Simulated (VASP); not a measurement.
**Core levels calculation of WC (part 3 of 3)**

Continued. System: WC (P-6m2, 16 atoms in the cell). Method: Kohn-Sham DFT of a periodic cell, PBEsol, VASP PAW PBE potentials, recommended, no spin polarisation (VASP 6.6.1); cutoff 300 eV, 6×6×6 k-mesh, methfessel-paxton of 0.1 eV. The structure derives from an entry of the Crystallography Open Database.

Geometry of the input (Å; fractional positions):
```
5.8130  0.0000  0.0000
-2.9065  5.0342  0.0000
0.0000  0.0000  5.6732
W  0.0000  0.0000  0.0000
W  0.0000  0.0000  0.5000
W  -0.0000  0.5000  0.0000
W  -0.0000  0.5000  0.5000
W  0.5000  0.0000  0.0000
W  0.5000  0.0000  0.5000
W  0.5000  0.5000  0.0000
W  0.5000  0.5000  0.5000
C  0.3333  0.1667  0.2500
C  0.3333  0.1667  0.7500
C  0.3333  0.6667  0.2500
C  0.3333  0.6667  0.7500
C  0.8333  0.1667  0.2500
C  0.8333  0.1667  0.7500
C  0.8333  0.6667  0.2500
C  0.8333  0.6667  0.7500
```

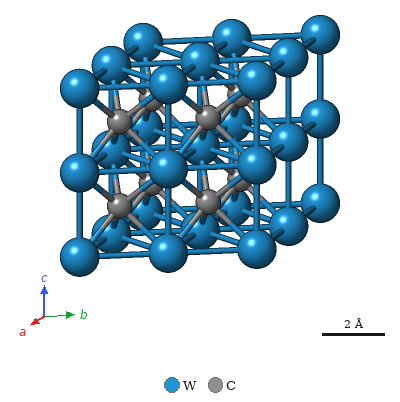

**Figure 1.** The structure as given in the input (ball-and-stick view of the cell of the calculation, seen slightly off an axis).

## Parts of OUTCAR, continued
```
 k-point     4 :       0.5000    0.0000    0.0000
  band No.  band energies     occupation
      1     -68.6080      2.00000
      2     -62.9813      2.00000
      3     -62.9670      2.00000
      4     -62.9525      2.00000
      5     -62.9196      2.00000
      6     -62.8657      2.00000
      7     -62.8487      2.00000
      8     -62.8373      2.00000
      9     -31.3470      2.00000
     10     -31.1809      2.00000
     11     -31.1703      2.00000
     12     -27.6494      2.00000
     13     -27.6084      2.00000
     14     -27.5629      2.00000
     15     -27.5435      2.00000
     16     -27.4420      2.00000
     17     -27.3941      2.00000
     18     -27.3184      2.00000
     19     -27.2853      2.00000
     20     -27.2741      2.00000
     21     -27.2533      2.00000
     22     -27.2493      2.00000
     23     -27.1931      2.00000
     24     -27.1560      2.00000
     25     -27.1106      2.00000
     26     -27.0917      2.00000
     27     -26.9730      2.00000
     28     -26.9276      2.00000
     29     -26.8979      2.00000
     30     -26.8741      2.00000
     31     -26.8710      2.00000
     32     -26.8461      2.00000
     33      -2.1737      2.00000
     34      -2.1213      2.00000
     35      -0.2204      2.00000
     36      -0.1990      2.00000
     37      -0.1769      2.00000
     38      -0.1552      2.00000
     39      -0.0454      2.00000
     40       0.0173      2.00000
     41       3.7587      2.00000
     42       3.8343      2.00000
     43       4.1845      2.00000
     44       4.2669      2.00000
     45       4.3901      2.00000
     46       4.4751      2.00000
     47       5.0808      2.00000
     48       5.1380      2.00000
     49       5.3029      2.00000
     50       5.3339      2.00000
     51       7.0459      2.00000
     52       7.0813      2.00000
     53       7.2069      2.00000
     54       7.4728      2.00000
     55       7.5301      2.00000
     56       7.5383      2.00000
     57       7.5423      2.00000
     58       7.6511      2.00000
     59       7.7001      2.00000
     60       7.7313      2.00000
     61       8.4734      2.00000
     62       8.6084      2.00000
     63       8.7456      2.00000
     64       8.8534      2.00000
     65       8.9092      2.00000
     66       8.9179      2.00000
     67       8.9470      2.00000
     68       9.1317      2.00000
     69       9.4919      2.00000
     70       9.5566      2.00000
     71      10.3568      2.00000
     72      10.4936      2.00000
     73      11.7878     -0.00000
     74      11.9088     -0.00000
     75      11.9880     -0.00000
     76      12.3280     -0.00000
     77      13.1908     -0.00000
     78      13.2116     -0.00000
     79      13.2336     -0.00000
     80      13.6996      0.00000
     81      14.3472      0.00000
     82      14.5881      0.00000
     83      14.8065      0.00000
     84      15.4838      0.00000

 k-point     5 :       0.1667    0.1667    0.0000
  band No.  band energies     occupation
      1     -68.6080      2.00000
      2     -62.9886      2.00000
      3     -62.9597      2.00000
      4     -62.9524      2.00000
      5     -62.9233      2.00000
      6     -62.8667      2.00000
      7     -62.8444      2.00000
      8     -62.8368      2.00000
      9     -31.3472      2.00000
     10     -31.1824      2.00000
     11     -31.1772      2.00000
     12     -27.6737      2.00000
     13     -27.5848      2.00000
     14     -27.5845      2.00000
     15     -27.5632      2.00000
     16     -27.5039      2.00000
     17     -27.4850      2.00000
     18     -27.4355      2.00000
     19     -27.3986      2.00000
     20     -27.3471      2.00000
     21     -27.2852      2.00000
     22     -27.1733      2.00000
     23     -27.0850      2.00000
     24     -27.0552      2.00000
     25     -26.9888      2.00000
     26     -26.9524      2.00000
     27     -26.9447      2.00000
     28     -26.9393      2.00000
     29     -26.9180      2.00000
     30     -26.8852      2.00000
     31     -26.8707      2.00000
     32     -26.8057      2.00000
     33      -3.0684      2.00000
     34      -0.8130      2.00000
     35      -0.7634      2.00000
     36      -0.3193      2.00000
     37      -0.3092      2.00000
     38      -0.2327      2.00000
     39       0.1070      2.00000
     40       0.2528      2.00000
     41       2.8647      2.00000
     42       3.9586      2.00000
     43       4.2302      2.00000
     44       4.2686      2.00000
     45       4.4864      2.00000
     46       4.5078      2.00000
     47       4.5340      2.00000
     48       4.9278      2.00000
     49       5.7968      2.00000
     50       5.8851      2.00000
     51       6.3130      2.00000
     52       6.9029      2.00000
     53       7.1473      2.00000
     54       7.2711      2.00000
     55       7.4673      2.00000
     56       7.4844      2.00000
     57       7.5713      2.00000
     58       7.6212      2.00000
     59       7.7955      2.00000
     60       7.8384      2.00000
     61       7.9875      2.00000
     62       8.0964      2.00000
     63       8.4849      2.00000
     64       8.6018      2.00000
     65       9.3894      2.00000
     66       9.6955      2.00000
     67       9.7348      2.00000
     68       9.8539      2.00000
     69       9.9467      2.00000
     70       9.9718      2.00000
     71      10.3890      2.00000
     72      10.7060      2.00000
     73      10.9178      2.00000
     74      12.0058     -0.00000
     75      12.6514     -0.00000
     76      12.9855     -0.00000
     77      13.7631      0.00000
     78      13.8094      0.00000
     79      13.9934      0.00000
     80      14.2459      0.00000
     81      14.4606      0.00000
     82      14.5003      0.00000
     83      14.7868      0.00000
     84      15.1364      0.00000

 [... the levels of 18 k-points are left out ...]

 k-point    24 :       0.3333    0.0000    0.5000
  band No.  band energies     occupation
      1     -68.6081      2.00000
      2     -62.9831      2.00000
      3     -62.9582      2.00000
      4     -62.9489      2.00000
      5     -62.9231      2.00000
      6     -62.8702      2.00000
      7     -62.8489      2.00000
      8     -62.8407      2.00000
      9     -31.3302      2.00000
     10     -31.1821      2.00000
     11     -31.1742      2.00000
     12     -27.5460      2.00000
     13     -27.4802      2.00000
     14     -27.4664      2.00000
     15     -27.4005      2.00000
     16     -27.3833      2.00000
     17     -27.3459      2.00000
     18     -27.3427      2.00000
     19     -27.3422      2.00000
     20     -27.2787      2.00000
     21     -27.2568      2.00000
     22     -27.2568      2.00000
     23     -27.2111      2.00000
     24     -27.1938      2.00000
     25     -27.1716      2.00000
     26     -27.1012      2.00000
     27     -27.0783      2.00000
     28     -27.0576      2.00000
     29     -26.9792      2.00000
     30     -26.9549      2.00000
     31     -26.9145      2.00000
     32     -26.8197      2.00000
     33      -1.6930      2.00000
     34      -1.6584      2.00000
     35      -0.6701      2.00000
     36      -0.6411      2.00000
     37      -0.1253      2.00000
     38      -0.0944      2.00000
     39      -0.0600      2.00000
     40      -0.0448      2.00000
     41       4.3678      2.00000
     42       4.3792      2.00000
     43       4.3809      2.00000
     44       4.4016      2.00000
     45       4.4239      2.00000
     46       4.4788      2.00000
     47       5.3973      2.00000
     48       5.4688      2.00000
     49       6.3098      2.00000
     50       6.3385      2.00000
     51       6.3456      2.00000
     52       6.3495      2.00000
     53       6.7906      2.00000
     54       6.8989      2.00000
     55       7.0477      2.00000
     56       7.1266      2.00000
     57       7.2433      2.00000
     58       7.2638      2.00000
     59       7.2652      2.00000
     60       7.2859      2.00000
     61       7.9950      2.00000
     62       8.1361      2.00000
     63       8.2924      2.00000
     64       8.3777      2.00000
     65       9.0140      2.00000
     66       9.2845      2.00000
     67       9.3663      2.00000
     68       9.5231      2.00000
     69       9.6003      2.00000
     70       9.6704      2.00000
     71       9.7833      2.00000
     72       9.8011      2.00000
     73      11.4119      0.03407
     74      11.4471     -0.06745
     75      12.8675     -0.00000
     76      13.1294     -0.00000
     77      13.4560      0.00000
     78      13.7116      0.00000
     79      13.9995      0.00000
     80      14.1391      0.00000
     81      14.2225      0.00000
     82      14.2565      0.00000
     83      14.3662      0.00000
     84      14.4107      0.00000

 [... further k-points ...]

 [bands above 84 left out]

------------------------ aborting loop because EDIFF is reached ----------------------------------------

  FORCE on cell =-STRESS in cart. coord.  units (eV):
  Direction    XX          YY          ZZ          XY          YZ          ZX
  --------------------------------------------------------------------------------------
  -------------------------------------------------------------------------------------
  Total      -13.1004837    -13.1004837    -15.5868519     -0.0000000     -0.0000000      0.0000000
  in kB     -126.4266244   -126.4266244   -150.4213974     -0.0000000     -0.0000000      0.0000000
  external PRESSURE =    -134.4248821 kB  Pullay stress =       0.0000000 kB

 VOLUME and BASIS-vectors are now :
 -----------------------------------------------------------------------------
  energy-cutoff  :      300.00
  volume of cell :      166.02
      direct lattice vectors                 reciprocal lattice vectors
     5.813000000  0.000000000  0.000000000     0.172028213  0.099320535  0.000000000
    -2.906500000  5.034205672  0.000000000     0.000000000  0.198641070  0.000000000
     0.000000000  0.000000000  5.673200000     0.000000000  0.000000000  0.176267362

 POSITION                                       TOTAL-FORCE (eV/Angst)
 -----------------------------------------------------------------------------------
      0.00000      0.00000      0.00000         0.000000      0.000000      0.000000
      0.00000      0.00000      2.83660         0.000000      0.000000      0.000000
     -1.45325      2.51710      0.00000        -0.224072     -0.129368      0.000000
     -1.45325      2.51710      2.83660         0.352891      0.203742      0.000000
      2.90650      0.00000      0.00000        -0.000000      0.258736     -0.000000
      2.90650      0.00000      2.83660         0.000000     -0.407484     -0.000000
      1.45325      2.51710      0.00000         0.224072     -0.129368      0.000000
      1.45325      2.51710      2.83660        -0.352891      0.203742      0.000000
      1.45325      0.83903      1.41830        -0.080418     -0.046429     -0.298400
      1.45325      0.83903      4.25490        -0.080418     -0.046429      0.298400
      0.00000      3.35614      1.41830         0.000000      0.000000     -0.063512
      0.00000      3.35614      4.25490         0.000000      0.000000      0.063512
      4.35975      0.83903      1.41830         0.080418     -0.046429     -0.298400
      4.35975      0.83903      4.25490         0.080418     -0.046429      0.298400
      2.90650      3.35614      1.41830         0.000000      0.092859     -0.298400
      2.90650      3.35614      4.25490         0.000000      0.092859      0.298400
 -----------------------------------------------------------------------------------
    total drift:                               -0.000002      0.000001      0.000000

  FREE ENERGIE OF THE ION-ELECTRON SYSTEM (eV)
  ---------------------------------------------------
  free  energy   TOTEN  =      -420.3236652111 eV

  energy  without entropy=     -420.3235039199  energy(sigma->0) =     -420.32361145
```

## CONTCAR
```
WC
   1.00000000000000
     5.8129999999999997    0.0000000000000000    0.0000000000000000
    -2.9064999999999999    5.0342056719999997    0.0000000000000000
     0.0000000000000000    0.0000000000000000    5.6731999999999996
  W               W               C
     1     7     8
Direct
     0.0000000000000000    0.0000000000000000    0.0000000000000000
     0.0000000000000000    0.0000000000000000    0.5000000000000000
     0.0000000000000000    0.5000000000000000    0.0000000000000000
     0.0000000000000000    0.5000000000000000    0.5000000000000000
     0.5000000000000000    0.0000000000000000    0.0000000000000000
     0.5000000000000000    0.0000000000000000    0.5000000000000000
     0.5000000000000000    0.5000000000000000    0.0000000000000000
     0.5000000000000000    0.5000000000000000    0.5000000000000000
     0.3333333333999988    0.1666666666000012    0.2500000000000000
     0.3333333333999988    0.1666666666000012    0.7500000000000000
     0.3333333333999988    0.6666666667000030    0.2500000000000000
     0.3333333333999988    0.6666666667000030    0.7500000000000000
     0.8333333333999988    0.1666666666000012    0.2500000000000000
     0.8333333333999988    0.1666666666000012    0.7500000000000000
     0.8333333333999988    0.6666666667000030    0.2500000000000000
     0.8333333333999988    0.6666666667000030    0.7500000000000000

  0.00000000E+00  0.00000000E+00  0.00000000E+00
  0.00000000E+00  0.00000000E+00  0.00000000E+00
  0.00000000E+00  0.00000000E+00  0.00000000E+00
  0.00000000E+00  0.00000000E+00  0.00000000E+00
  0.00000000E+00  0.00000000E+00  0.00000000E+00
  0.00000000E+00  0.00000000E+00  0.00000000E+00
  0.00000000E+00  0.00000000E+00  0.00000000E+00
  0.00000000E+00  0.00000000E+00  0.00000000E+00
  0.00000000E+00  0.00000000E+00  0.00000000E+00
  0.00000000E+00  0.00000000E+00  0.00000000E+00
  0.00000000E+00  0.00000000E+00  0.00000000E+00
  0.00000000E+00  0.00000000E+00  0.00000000E+00
  0.00000000E+00  0.00000000E+00  0.00000000E+00
  0.00000000E+00  0.00000000E+00  0.00000000E+00
  0.00000000E+00  0.00000000E+00  0.00000000E+00
  0.00000000E+00  0.00000000E+00  0.00000000E+00
```

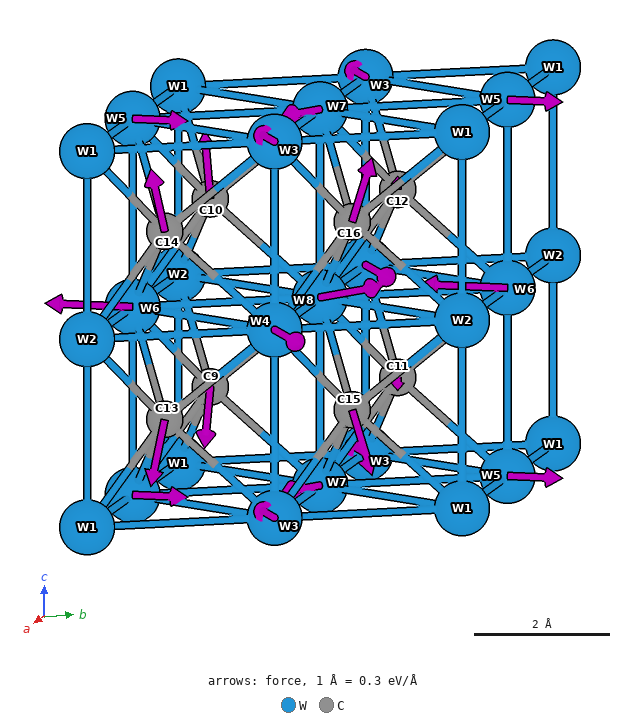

**Figure 2.** Forces on the atoms as pink arrows (ball-and-stick view of the cell of the calculation, seen slightly off an axis; atoms are numbered from 1 in the order of the input). The largest act on W4, W6, W8 (0.41 eV/Å); C9, C10, C13, C14, C15, C16 (0.31 eV/Å); W3, W5, W7 (0.26 eV/Å). The geometry is not a stationary point of this energy.

## Key numbers

- outcome: converged
- space group (tolerance 0.01 Å): P-6m2 (187)
- electrons treated: 145
- free energy: −420.3237 eV
- Fermi energy of the self-consistent step: 11.335 eV
- gap on the k-point mesh: none (metallic)
- pressure: −13.44 GPa
- largest force (length of the vector): 0.407 eV/Å
- wall time: 38 s (CPU time 2.3 min)
- peak memory: 0.26 GiB

## Notes

Spin–orbit coupling is left out, which matters for W. The cell is under a tension of 13.4 GPa at this level, so it is not at its volume of zero pressure.

Hardware used: 4 MPI ranks of AMD EPYC 9R45 (Zen 5). The host was shared with other jobs.

Refining the calculation:

A setting needs another look in the VASP run above. ENCUT = 300 eV lies below the default cutoff (ENMAX) of the C potential. An incomplete basis shows most in the stress, where it acts as a false pressure (Pulay stress), and so also in a relaxed cell. The usual choice for stresses is about 1.3 times the largest ENMAX.

The run was repeated with this line in the INCAR, all else as before:

```
ENCUT = 520
```

|  | first run | second run |
| --- | --- | --- |
| pressure (GPa) | -13.44 | -4.99 |
| largest force on an atom (eV/Å) | 0.407 | 0.404 |

With the change the pressure rises by 8.45 GPa. As far as this setting goes, the second run's values are the better ones. The other settings and the input cell are as before, and weren't tested. The first pressure is no guide to how far the cell lies from equilibrium.

Both runs used VASP 6.6.1, the later one in a build with local bug fixes that don't change this comparison. The second took 6.3 min on one core of an Intel Xeon 6975P-C, on a shared host.

The calculation was launched with:

```sh
cat potpaw_PBE.64/W_sv/POTCAR potpaw_PBE.64/W_sv/POTCAR potpaw_PBE.64/C/POTCAR > POTCAR
mpirun -np 4 vasp_std > vasp.out
```
